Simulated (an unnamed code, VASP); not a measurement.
# Cross-check of Zr16N16O (O on ZrN(001)) between VASP and the unnamed code, part 2 of 2

Wanted: the spread between two codes on one cell, functional and k mesh.  The cell is taken from a series of runs on this material, whose earlier steps may have relaxed or scaled it; both programs get it as it stands.

VASP 6.6.1 and the unnamed code.

So far: Set-up; the unnamed code: single point, PBEsol.

**3. VASP: single point, PBEsol**

Level of this step: PBEsol; plane waves and PAW (Zr_sv, N, O) (VASP).

The same cell, functional, mesh and smearing now go to VASP, with its own data sets and cutoff.

Lines of VASP's logs that name or quote its potential files are left out.

INCAR

```
SYSTEM = Zr16N16O
PREC = Accurate
ENCUT = 520
EDIFF = 1E-06
NELM = 100
ISMEAR = 1
SIGMA = 0.1
LREAL = Auto
ALGO = Fast
GGA = PS
NBANDS = 168
LASPH = .TRUE.
LORBIT = 11
LWAVE = .FALSE.
LCHARG = .FALSE.
NCORE = 8
ISIF = 0
LDIPOL = .TRUE.
IDIPOL = 3
DIPOL = 0.5 0.5 0.472
LVHAR = .TRUE.
```

POSCAR

```
Zr16N16O
1.0
    6.4488138400      0.0000000000      0.0000000000
    0.0000000000      6.4488138400      0.0000000000
    0.0000000000      0.0000000000     24.5400000000
Zr N O
16 16 1
Direct
    0.0000000000      0.0000000000      0.3259983700
    0.0000000000      0.5000000000      0.3259983700
    0.5000000000      0.0000000000      0.3259983700
    0.5000000000      0.5000000000      0.3259983700
    0.2500000000      0.2500000000      0.4189079000
    0.2500000000      0.7500000000      0.4189079000
    0.7500000000      0.2500000000      0.4189079000
    0.7500000000      0.7500000000      0.4189079000
    0.0058427800      0.0058427800      0.5116248100
    0.0058427800      0.4941572200      0.5116248100
    0.4941572200      0.0058427800      0.5116248100
    0.4941572200      0.4941572200      0.5116248100
    0.2500000000      0.2500000000      0.6230391700
    0.2500000000      0.7500000000      0.6006334400
    0.7500000000      0.2500000000      0.6006334400
    0.7500000000      0.7500000000      0.6012455400
    0.2500000000      0.2500000000      0.3259983700
    0.2500000000      0.7500000000      0.3259983700
    0.7500000000      0.2500000000      0.3259983700
    0.7500000000      0.7500000000      0.3259983700
    0.0000000000      0.0000000000      0.4189079000
    0.0000000000      0.5000000000      0.4189079000
    0.5000000000      0.0000000000      0.4189079000
    0.5000000000      0.5000000000      0.4189079000
    0.2500000000      0.2500000000      0.5118064700
    0.2500000000      0.7500000000      0.5125313600
    0.7500000000      0.2500000000      0.5125313600
    0.7500000000      0.7500000000      0.5151180900
    0.9960005200      0.9960005200      0.6039158500
    0.9960005200      0.5039994800      0.6039158500
    0.5039994800      0.9960005200      0.6039158500
    0.5039994800      0.5039994800      0.6039158500
    0.2500000000      0.2500000000      0.6955309700
```

KPOINTS

```
Automatic mesh
0
Gamma
4 4 1
0 0 0
```

The projector-augmented-wave data sets are Zr_sv, N and O (PBE family, release 64).

The run is started by

```
$ mpirun -np 8 vasp_std
```

Numbers of over 12 decimals in the logs are rounded to 6 here.

The program printed:

```text
[banner, memory and clock lines left out]
running    8 mpi-ranks, on    1 nodes
[...]
|                                                                             |
|           W    W    AA    RRRRR   N    N  II  N    N   GGGG   !!!           |
|           W    W   A  A   R    R  NN   N  II  NN   N  G    G  !!!           |
|           W    W  A    A  R    R  N N  N  II  N N  N  G       !!!           |
|           W WW W  AAAAAA  RRRRR   N  N N  II  N  N N  G  GGG   !            |
|           WW  WW  A    A  R   R   N   NN  II  N   NN  G    G                |
|           W    W  A    A  R    R  N    N  II  N    N   GGGG   !!!           |
|                                                                             |
|     For optimal performance we recommend to set                             |
|       NCORE = 2 up to number-of-cores-per-socket                            |
|     NCORE specifies how many cores store one orbital (NPAR=cpu/NCORE).      |
|     This setting can greatly improve the performance of VASP for DFT.       |
[...]
num prob  num prob  num prob  num prob  num prob  num prob  num prob  num prob  num prob  num prob  num prob  num prob  num prob RMM:  33    -0.343601707143E+03   -0.28335E-05   -0.10827E-05  2360   0.551E-03    0.649E-04
 num prob WARNING in EDDRMM: call to ZHEGV failed, returncode =   8  4     80
 num prob  num prob  num prob  num prob  num prob  num prob WARNING in EDDRMM: call to ZHEGV failed, returncode =   8  4     72
 num prob  num prob  num prob  num prob  num prob  num prob RMM:  34    -0.343601708957E+03   -0.18146E-05   -0.66253E-06  2192   0.463E-03    0.798E-04
 num prob  num prob  num prob  num prob  num prob  num prob WARNING in EDDRMM: call to ZHEGV failed, returncode =   6  3     71
 num prob  num prob  num prob  num prob  num prob  num prob  num prob  num prob RMM:  35    -0.343601710201E+03   -0.12437E-05   -0.48761E-06  2081   0.404E-03    0.493E-04
 num prob  num prob  num prob  num prob  num prob WARNING in EDDRMM: call to ZHEGV failed, returncode =   8  4     18
 num prob  num prob  num prob  num prob  num prob  num prob  num prob  num prob  num prob RMM:  36    -0.343601710667E+03   -0.46598E-06   -0.33320E-06  1990   0.353E-03
   1 F= -.34360171E+03 E0= -.34359905E+03  d E =-.799424E-02
```

Parts of OUTCAR (step 3):

```text
 POSITION                                       TOTAL-FORCE (eV/Angst)
 -----------------------------------------------------------------------------------
      0.00000      0.00000      8.00000         0.119549      0.119549      1.663061
      0.00000      3.22441      8.00000         0.119549     -0.119549      1.663061
      3.22441      0.00000      8.00000        -0.119549      0.119549      1.663061
      3.22441      3.22441      8.00000        -0.119549     -0.119549      1.663061
      1.61220      1.61220     10.28000        -0.000000      0.000000     -0.966007
      1.61220      4.83661     10.28000        -0.000000      0.000000      0.642923
      4.83661      1.61220     10.28000        -0.000000      0.000000      0.642923
      4.83661      4.83661     10.28000        -0.000000      0.000000     -0.139809
      0.03768      0.03768     12.55527         0.004256      0.004256     -0.014333
      0.03768      3.18673     12.55527         0.004256     -0.004256     -0.014333
      3.18673      0.03768     12.55527        -0.004256      0.004256     -0.014333
      3.18673      3.18673     12.55527        -0.004256     -0.004256     -0.014333
      1.61220      1.61220     15.28938        -0.000000      0.000000     -0.035648
      1.61220      4.83661     14.73954        -0.000000      0.000000      0.004529
[...]
-----------------------------------------------------------------------------------
    total drift:                                0.000000      0.000000     -0.004441

  FREE ENERGIE OF THE ION-ELECTRON SYSTEM (eV)
  ---------------------------------------------------
  free  energy   TOTEN  =      -343.6017106670 eV

  energy  without entropy=     -343.5937164258  energy(sigma->0) =     -343.59904592

[... 3 further parts left out ...]
[key lines of the parts left out:]
E-fermi :   2.2351
```

**4. Side by side**

Known differences besides the PAW data sets themselves: the cutoff is 420 eV in the unnamed code and 520 eV in VASP (PREC = Accurate, projectors in real space); the unnamed code makes its cores anew for this functional, VASP keeps those of its PBE data sets. Total energies have different zeros and are not compared.

Both answers:

| quantity | unnamed code | VASP | difference |
| --- | --- | --- | --- |
| work function, lower of the two faces (eV) | 2.44 | 2.44 | 0.00 |
| work function, higher of the two faces (eV) | 5.17 | 5.18 | -0.01 |

Forces on 10 of the 33 atoms, picked by the larger force of the two programs (eV/Å; atoms numbered as in POSCAR):

| atom | unnamed code x, y, z | VASP x, y, z |
| --- | --- | --- |
| Zr1 | 0.119, 0.119, 1.683 | 0.120, 0.120, 1.663 |
| Zr2 | 0.119, -0.119, 1.683 | 0.120, -0.120, 1.663 |
| Zr3 | -0.119, 0.119, 1.683 | -0.120, 0.120, 1.663 |
| Zr4 | -0.119, -0.119, 1.683 | -0.120, -0.120, 1.663 |
| Zr5 | 0.000, 0.000, -0.964 | 0.000, 0.000, -0.966 |
| N17 | 0.000, 0.000, -1.264 | 0.000, 0.000, -1.275 |
| N20 | 0.000, 0.000, -1.012 | 0.000, 0.000, -1.024 |
| N21 | -0.099, -0.099, -0.874 | -0.099, -0.099, -0.877 |
| N22 | -0.099, 0.099, -0.874 | -0.099, 0.099, -0.877 |
| N23 | 0.099, -0.099, -0.874 | 0.099, -0.099, -0.877 |

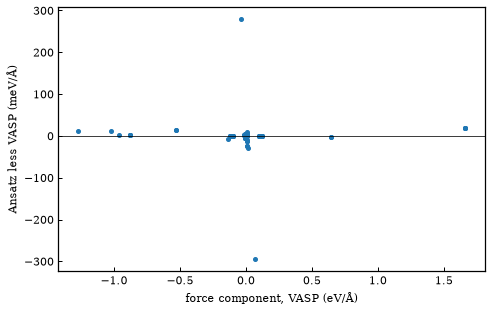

Difference of the force components against their size.

The forces differ by 41 meV/Å r.m.s., which is 9.4 % of the r.m.s. force of 0.44 eV/Å (both taken over all components).

**5. Looking for the cause**

The difference is large enough to ask for its cause, so further runs change the set-up of one program at a time, as the table lists.

```
                                                                   run  r.m.s. force difference (% of the r.m.s. force)
                                                              as above                                              9.4
VASP with the data sets Zr_sv_GW, N_GW and O_GW and a cutoff of 680 eV                                              1.6
    VASP with the data sets Zr_sv, N_h and O_h and a cutoff of 1230 eV                                              9.0
```

**6. Results**

```yaml
r_m_s_force_difference_single_point_pbesol: 9.4 % of the r.m.s. force
```

**Reading.** The r.m.s. force difference is 9.4 % of the r.m.s. force (single point, PBEsol), beyond the 3 % picked in this series as the mark of a large difference. For single point, PBEsol: with VASP with the data sets Zr_sv_GW, N_GW and O_GW and a cutoff of 680 eV the r.m.s. force difference shrinks in size, from 9.4 to 1.6 % of the r.m.s. force. Differences of this kind measure data sets and numerical settings, not the functional's error against experiment.

**Rerun: projectors in real space**

The input of VASP's single point of Zr16N16O at PBEsol with ENCUT = 1230 has LREAL = Auto at a cutoff of 1230 eV. Projectors in real space are an approximation, made from tables in the data sets that end at a certain wave vector. This cutoff goes past that end. A repeat of the run shows the one line in which VASP says so:

```text
WARNING: PSMAXN for non-local potential too small
```

The rerun applies the projectors in reciprocal space. Changes to INCAR:

```diff
-LREAL = Auto
+LREAL = .FALSE.
+KPAR = 2
```

KPAR shares the k points among the ranks. The runs side by side:

| run | LREAL | largest force (eV/Å) | work function, upper face (eV) | work function, lower face (eV) |
| --- | --- | --- | --- | --- |
| first run | Auto | 1.617 | 5.174 | 2.438 |
| rerun | off | 1.676 | 5.175 | 2.438 |

The rerun's log has the line on PSMAXN too, since the cutoff is the same. The first run was on 8 MPI ranks of AMD EPYC 7R43 (Zen 3), shared host. The rerun used another build of VASP 6.6.1, on 16 MPI ranks of AMD EPYC (Zen 3) in a virtual machine, shared host.

The largest force goes from 1.617 to 1.676 eV/Å (+3.7 %). Single force components change by up to 0.125 eV/Å. The new values replace the first ones. The other numbers above are still those of the first settings.

Beside the unnamed code, whose run is unchanged (differences are the unnamed code less VASP):

| quantity | unnamed code | VASP, first | VASP, rerun | difference, first | difference, rerun |
| --- | --- | --- | --- | --- | --- |
| work function, upper face (eV) | 5.172 | 5.174 | 5.175 | -0.002 | -0.003 |
| work function, lower face (eV) | 2.438 | 2.438 | 2.438 | 0.000 | 0.000 |

The r.m.s. difference from the unnamed code's forces goes from 39 to 26 meV/Å.

[Lines on the potential files, build, host, timing and source positions are cut from VASP's logs without a mark.]

[Logs are printed without paths, hosts, clocks, repeated set-up lines and the standing remarks that a program may print on its own settings, such as how far it seeks lower states.]

[Hosts, paths, dates, database ids (printed as entryN), source tags and the programs' standing remarks are cut or masked in the printed files.]
